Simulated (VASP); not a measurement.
# Run report: Ga₃Sb, geometry relaxation (part 4 of 6)

Ga₃Sb (P1, 8 atoms in the cell); Kohn-Sham DFT of a periodic cell, PBE, VASP PAW PBE potentials, recommended, no spin polarisation (VASP 6.6.1); cutoff 520 eV, 5×3×5 k-mesh, Gaussian smearing of 0.15 eV. The structure was built on a prototype by a generator; it need not be a known phase.

Geometry of the input (Å; fractional positions):
```
4.2242  0.0514  0.0745
0.1027  8.6056  -0.0166
0.0839  -0.0093  4.7032
Ga 0.9935  0.2610  0.5186
Ga 0.0155  0.7731  0.4746
Ga 0.6035  0.0034  0.5292
Ga 0.4461  0.5278  0.5093
Ga 0.9848  0.0237  0.0527
Ga 0.9771  0.4958  0.0357
Sb 0.5498  0.2194  0.9938
Sb 0.4969  0.7271  0.9489
```

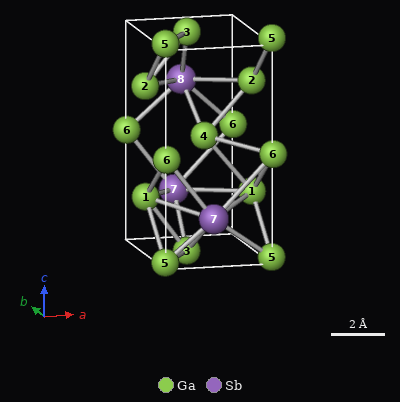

**Figure 1.** The starting structure (ball-and-stick view of the cell of the calculation, set on other vectors, seen slightly off an axis; atoms are numbered from 1 in the order of the input).

Parts of OUTCAR, continued:
```
 -----------------------------------------------------------------------------------
      4.35614      2.31369      2.58203         0.194773      0.244023     -0.057238
      0.05539      6.86537      2.30318         0.087805     -0.045636     -0.013979
      2.62623      0.00720      2.61204        -0.349378      0.008652      0.065345
      1.93865      4.63202      2.48220         0.051542     -0.281528     -0.145219
      0.02640      0.12447      0.26299         0.236328     -0.342151     -0.018078
      4.21179      4.35729      0.25789         0.009249     -0.001476      0.059451
      2.35098      2.01065      4.85731        -0.357541      0.203661     -0.030829
      2.18415      6.47765      4.67008         0.127220      0.214456      0.140546
 -----------------------------------------------------------------------------------
    total drift:                               -0.039046      0.028091      0.023143

  FREE ENERGIE OF THE ION-ELECTRON SYSTEM (eV)
  ---------------------------------------------------
  free  energy   TOTEN  =       -25.0231376966 eV

  energy  without entropy=      -24.9960469327  energy(sigma->0) =      -25.00959231

--------------------------------------- Ionic step        3  -------------------------------------------

 number of electron      87.9999894 magnetization

------------------------ aborting loop because EDIFF is reached ----------------------------------------

  FORCE on cell =-STRESS in cart. coord.  units (eV):
  Direction    XX          YY          ZZ          XY          YZ          ZX
  --------------------------------------------------------------------------------------
  -------------------------------------------------------------------------------------
  Total       -2.1023740     -1.3646681     -1.4862896     -0.1757278      0.0705217     -0.1906645
  in kB      -18.0187172    -11.6960959    -12.7384717     -1.5061020      0.6044166     -1.6341190
  external PRESSURE =     -14.1510949 kB  Pullay stress =       0.0000000 kB

 VOLUME and BASIS-vectors are now :
 -----------------------------------------------------------------------------
  energy-cutoff  :      520.00
  volume of cell :      186.94
      direct lattice vectors                 reciprocal lattice vectors
     4.339782541 -0.037285559  0.073703055     0.230510747  0.002053615 -0.003933961
    -0.078950014  8.884552994  0.011851953     0.000969125  0.112563674 -0.000119292
     0.082734116  0.004427720  4.850123652    -0.003505237 -0.000306272  0.206240383

 POSITION                                       TOTAL-FORCE (eV/Angst)
 -----------------------------------------------------------------------------------
      4.35787      2.31410      2.58345         0.192557      0.243363     -0.059259
      0.05288      6.86957      2.30479         0.084834     -0.045330     -0.014695
      2.62685      0.00627      2.61356        -0.342151      0.012347      0.069121
      1.93782      4.63342      2.48341         0.051443     -0.272165     -0.140182
      0.02803      0.12296      0.26332         0.226399     -0.340039     -0.018973
      4.21238      4.35808      0.25838         0.011551     -0.001992      0.061338
      2.34947      2.01267      4.86015        -0.344515      0.195777     -0.036797
      2.18280      6.48161      4.67362         0.119881      0.208039      0.139447
 -----------------------------------------------------------------------------------
    total drift:                               -0.024457      0.010831      0.011864

  FREE ENERGIE OF THE ION-ELECTRON SYSTEM (eV)
  ---------------------------------------------------
  free  energy   TOTEN  =       -25.0238149041 eV

  energy  without entropy=      -24.9966929677  energy(sigma->0) =      -25.01025394

[... ionic steps 4 to 43 ...]

--------------------------------------- Ionic step       44  -------------------------------------------

 number of electron      88.0000058 magnetization

------------------------ aborting loop because EDIFF is reached ----------------------------------------

  FORCE on cell =-STRESS in cart. coord.  units (eV):
  Direction    XX          YY          ZZ          XY          YZ          ZX
  --------------------------------------------------------------------------------------
  -------------------------------------------------------------------------------------
  Total       -0.0225378     -0.0261298      0.0019407     -0.0274097      0.0334596      0.0698387
  in kB       -0.2043463     -0.2369147      0.0175962     -0.2485196      0.3033729      0.6332158
  external PRESSURE =      -0.1412216 kB  Pullay stress =       0.0000000 kB

 VOLUME and BASIS-vectors are now :
 -----------------------------------------------------------------------------
  energy-cutoff  :      520.00
  volume of cell :      176.71
      direct lattice vectors                 reciprocal lattice vectors
     4.175179904 -0.003256390  0.084436870     0.239604161  0.000141959 -0.004619038
    -0.005300390  8.700987099 -0.007537139     0.000088134  0.114929607  0.000074378
     0.093809505 -0.003221089  4.866098282    -0.004157491  0.000175552  0.205583718

 POSITION                                       TOTAL-FORCE (eV/Angst)
 -----------------------------------------------------------------------------------
      0.07511      2.34300      2.47890         0.028108      0.017107     -0.002829
      0.14775      6.70276      2.40930        -0.008391      0.009492      0.009978
      2.19330      0.14755      2.54519        -0.008067      0.004619     -0.003628
      2.14824      4.44192      2.48881        -0.007099      0.011576      0.002426
      0.00727      8.62646      0.20118         0.009194     -0.004792     -0.015241
      0.01352      4.29377      0.19627        -0.013573     -0.011902     -0.004938
      2.18564      2.07838      4.85692        -0.001329     -0.012766      0.012053
      2.22037      6.42322      4.73749         0.001159     -0.013334      0.002179
 -----------------------------------------------------------------------------------
    total drift:                                0.021184     -0.031794     -0.032241

  FREE ENERGIE OF THE ION-ELECTRON SYSTEM (eV)
  ---------------------------------------------------
  free  energy   TOTEN  =       -25.2580191910 eV

  energy  without entropy=      -25.2278077755  energy(sigma->0) =      -25.24291348

--------------------------------------- Ionic step       45  -------------------------------------------

 number of electron      88.0000063 magnetization

------------------------ aborting loop because EDIFF is reached ----------------------------------------

  FORCE on cell =-STRESS in cart. coord.  units (eV):
  Direction    XX          YY          ZZ          XY          YZ          ZX
  --------------------------------------------------------------------------------------
  -------------------------------------------------------------------------------------
  Total       -0.0597582     -0.1536378     -0.1461611      0.0655794      0.0073509      0.1039811
  in kB       -0.5414322     -1.3920179     -1.3242754      0.5941745      0.0666022      0.9421090
  external PRESSURE =      -1.0859085 kB  Pullay stress =       0.0000000 kB

 VOLUME and BASIS-vectors are now :
 -----------------------------------------------------------------------------
  energy-cutoff  :      520.00
  volume of cell :      176.83
      direct lattice vectors                 reciprocal lattice vectors
     4.164632018 -0.005540295  0.087355928     0.240217519  0.000283480 -0.004762124
    -0.010237613  8.706406010  0.001856159     0.000153845  0.114858148 -0.000049895
     0.096719773  0.001989905  4.878988262    -0.004301037 -0.000048772  0.205045808

 POSITION                                       TOTAL-FORCE (eV/Angst)
 -----------------------------------------------------------------------------------
      0.08294      2.35006      2.48952         0.008617      0.008899     -0.013308
      0.14192      6.71118      2.42720        -0.010812      0.011659      0.010794
      2.18873      0.14933      2.55251        -0.008750      0.016346      0.002094
      2.13960      4.44888      2.49854         0.003297      0.009425      0.015311
     -0.00264      8.62901      0.20944         0.023792     -0.001162     -0.019151
      0.01099      4.29502      0.20203        -0.016230     -0.017626     -0.011553
      2.18887      2.08233      4.87285        -0.001851     -0.012659      0.014064
      2.21092      6.42954      4.75823         0.001936     -0.014881      0.001749
 -----------------------------------------------------------------------------------
    total drift:                                0.040965     -0.044808     -0.056400

  FREE ENERGIE OF THE ION-ELECTRON SYSTEM (eV)
  ---------------------------------------------------
  free  energy   TOTEN  =       -25.2584866221 eV

  energy  without entropy=      -25.2266049777  energy(sigma->0) =      -25.24254580

--------------------------------------- Ionic step       46  -------------------------------------------

 number of electron      88.0000062 magnetization

 Free energy of the ion-electron system (eV)
  ---------------------------------------------------
  ext. energy  EPLUGINS =         0.00000000
  ---------------------------------------------------
  free energy    TOTEN  =       -25.25880985 eV

  energy without entropy =      -25.22666648  energy(sigma->0) =      -25.24273817

 E-fermi :   5.9638     XC(G=0): -10.4758

 val. band max:        5.9350178319   @ k =   0.4000   0.0000  -0.0000
 cond. band min:       5.9797841200   @ k =  -0.0000   0.3333   0.4000
 fundamental gap:      0.0447662880
 Fermi energy:         5.9637781058

 k-point     1 :       0.0000    0.0000    0.0000
  band No.  band energies     occupation
      1      -9.0543      2.00000
      2      -9.0222      2.00000
      3      -8.9952      2.00000
      4      -8.9889      2.00000
      5      -8.9784      2.00000
      6      -8.9766      2.00000
      7      -8.9506      2.00000
      8      -8.9387      2.00000
      9      -8.9267      2.00000
     10      -8.9231      2.00000
     11      -8.9108      2.00000
     12      -8.9071      2.00000
     13      -8.8968      2.00000
     14      -8.8916      2.00000
     15      -8.8854      2.00000
     16      -8.8818      2.00000
     17      -8.8784      2.00000
     18      -8.8718      2.00000
     19      -8.8498      2.00000
     20      -8.8424      2.00000
     21      -8.8345      2.00000
     22      -8.8285      2.00000
     23      -8.8240      2.00000
     24      -8.8131      2.00000
     25      -8.8120      2.00000
     26      -8.7910      2.00000
     27      -8.7740      2.00000
     28      -8.7712      2.00000
     29      -8.7660      2.00000
     30      -8.7385      2.00000
     31      -5.5866      2.00000
     32      -4.3375      2.00000
     33      -2.5922      2.00000
     34       0.2191      2.00000
     35       1.6168      2.00000
     36       1.7548      2.00000
     37       2.7857      2.00000
     38       2.9011      2.00000
     39       2.9632      2.00000
     40       3.4708      2.00000
     41       3.5072      2.00000
     42       4.1133      2.00000
     43       4.6128      2.00000
     44       5.0998      2.00000
     45       6.4287      0.00001
     46       6.9415      0.00000
     47       7.2375      0.00000
     48       8.1266      0.00000
     49       8.3511      0.00000
     50       9.0044      0.00000
     51       9.9140      0.00000
     52      10.3642      0.00000

 k-point     2 :       0.2000   -0.0000   -0.0000
  band No.  band energies     occupation
      1      -9.0292      2.00000
      2      -8.9995      2.00000
      3      -8.9832      2.00000
      4      -8.9795      2.00000
      5      -8.9709      2.00000
      6      -8.9659      2.00000
      7      -8.9623      2.00000
      8      -8.9532      2.00000
      9      -8.9482      2.00000
     10      -8.9219      2.00000
     11      -8.9093      2.00000
     12      -8.9034      2.00000
     13      -8.8879      2.00000
     14      -8.8846      2.00000
     15      -8.8794      2.00000
     16      -8.8765      2.00000
     17      -8.8731      2.00000
     18      -8.8662      2.00000
     19      -8.8494      2.00000
     20      -8.8475      2.00000
     21      -8.8368      2.00000
     22      -8.8314      2.00000
     23      -8.8271      2.00000
     24      -8.8223      2.00000
     25      -8.8093      2.00000
     26      -8.7997      2.00000
     27      -8.7890      2.00000
     28      -8.7837      2.00000
     29      -8.7734      2.00000
     30      -8.7665      2.00000
     31      -5.2711      2.00000
     32      -4.0411      2.00000
     33      -2.2402      2.00000
     34      -0.1985      2.00000
     35       1.1498      2.00000
     36       1.2522      2.00000
     37       2.2132      2.00000
     38       2.5308      2.00000
     39       3.1053      2.00000
     40       3.4433      2.00000
     41       3.6605      2.00000
     42       4.1200      2.00000
     43       4.1841      2.00000
     44       5.1948      2.00000
     45       6.5550      0.00000
     46       7.3378      0.00000
     47       7.8418      0.00000
     48       8.0781      0.00000
     49       8.4338      0.00000
     50       8.5919      0.00000
     51       9.1710      0.00000
     52       9.2814      0.00000

 k-point     3 :       0.4000    0.0000   -0.0000
  band No.  band energies     occupation
      1      -8.9912      2.00000
      2      -8.9843      2.00000
      3      -8.9681      2.00000
      4      -8.9645      2.00000
      5      -8.9580      2.00000
      6      -8.9541      2.00000
      7      -8.9484      2.00000
      8      -8.9417      2.00000
      9      -8.9277      2.00000
     10      -8.9109      2.00000
     11      -8.9045      2.00000
     12      -8.9013      2.00000
     13      -8.8923      2.00000
     14      -8.8908      2.00000
     15      -8.8845      2.00000
     16      -8.8787      2.00000
     17      -8.8714      2.00000
     18      -8.8669      2.00000
     19      -8.8565      2.00000
     20      -8.8527      2.00000
     21      -8.8448      2.00000
     22      -8.8412      2.00000
     23      -8.8323      2.00000
     24      -8.8308      2.00000
     25      -8.8275      2.00000
     26      -8.8226      2.00000
     27      -8.8159      2.00000
     28      -8.8097      2.00000
     29      -8.7987      2.00000
     30      -8.7696      2.00000
     31      -4.4414      2.00000
     32      -3.3499      2.00000
     33      -1.9854      2.00000
     34      -1.2090      2.00000
     35      -0.2145      2.00000
     36       0.6040      2.00000
     37       1.4819      2.00000
     38       2.8796      2.00000
     39       3.4426      2.00000
     40       4.2103      2.00000
     41       4.3625      2.00000
     42       4.6334      2.00000
     43       4.8449      2.00000
     44       5.3462      2.00000
     45       5.9350      1.21373
     46       6.1800      0.04149
     47       6.1935      0.03035
     48       6.5028      0.00000
     49       6.7350      0.00000
     50       7.2575      0.00000
     51       7.4892      0.00000
     52       8.2058      0.00000

 k-point     4 :       0.0000    0.3333    0.0000
  band No.  band energies     occupation
      1      -9.0366      2.00000
      2      -9.0083      2.00000
      3      -8.9926      2.00000
      4      -8.9872      2.00000
      5      -8.9803      2.00000
      6      -8.9764      2.00000
      7      -8.9722      2.00000
      8      -8.9684      2.00000
      9      -8.9571      2.00000
     10      -8.9428      2.00000
     11      -8.9093      2.00000
     12      -8.9064      2.00000
     13      -8.8894      2.00000
     14      -8.8871      2.00000
     15      -8.8801      2.00000
     16      -8.8756      2.00000
     17      -8.8572      2.00000
     18      -8.8521      2.00000
     19      -8.8446      2.00000
     20      -8.8353      2.00000
     21      -8.8283      2.00000
     22      -8.8225      2.00000
     23      -8.8202      2.00000
     24      -8.8121      2.00000
     25      -8.8028      2.00000
     26      -8.7967      2.00000
     27      -8.7821      2.00000
     28      -8.7713      2.00000
     29      -8.7687      2.00000
     30      -8.7599      2.00000
     31      -5.3887      2.00000
     32      -4.8345      2.00000
     33      -1.7011      2.00000
     34      -0.2135      2.00000
     35       1.1714      2.00000
     36       1.3536      2.00000
     37       2.1021      2.00000
     38       2.7094      2.00000
     39       3.4014      2.00000
     40       3.7000      2.00000
     41       3.7559      2.00000
     42       4.3963      2.00000
     43       5.5506      1.99990
     44       5.7429      1.96273
     45       6.5194      0.00000
     46       7.3890      0.00000
     47       7.4853      0.00000
     48       7.5608      0.00000
```

(Continued in part 5 of 6.)

Cost: the PBE cell relaxation behind this (8 atoms in its input) took 19 min of wall time on 4 MPI ranks of Intel Xeon Platinum 8259CL (Skylake/Cascade Lake). Launch command: `mpirun -np 4 vasp_std > vasp.out`. The host was shared with other jobs, which can slow a run.

A closer look at the VASP input:

There is a warning in the output of the VASP run above:

```
You have a (more or less) 'small supercell' and for smaller cells
it is recommended to use the reciprocal-space projection scheme!
The real-space optimization is not efficient for small cells and it
is also less accurate ...
Therefore, set LREAL=.FALSE. in the INCAR file.
```

LREAL = Auto evaluates the projectors on a real-space grid. That approximation is meant to save time in large cells, and LREAL = .FALSE. avoids its error.

The run was repeated with this line in the INCAR, and nothing else changed:

```
LREAL = .FALSE.
```

The warning no longer appears.

|  | first run | second run |
| --- | --- | --- |
| energy per atom, σ → 0 (eV) | -3.1553 | -3.1551 |

Here the values hardly move, which could only be known by checking.

Both runs used VASP 6.6.1, the later one in a build with local bug fixes that don't change this comparison. The second took 37 min on one core of an Intel Xeon 6975P-C, on a shared host.
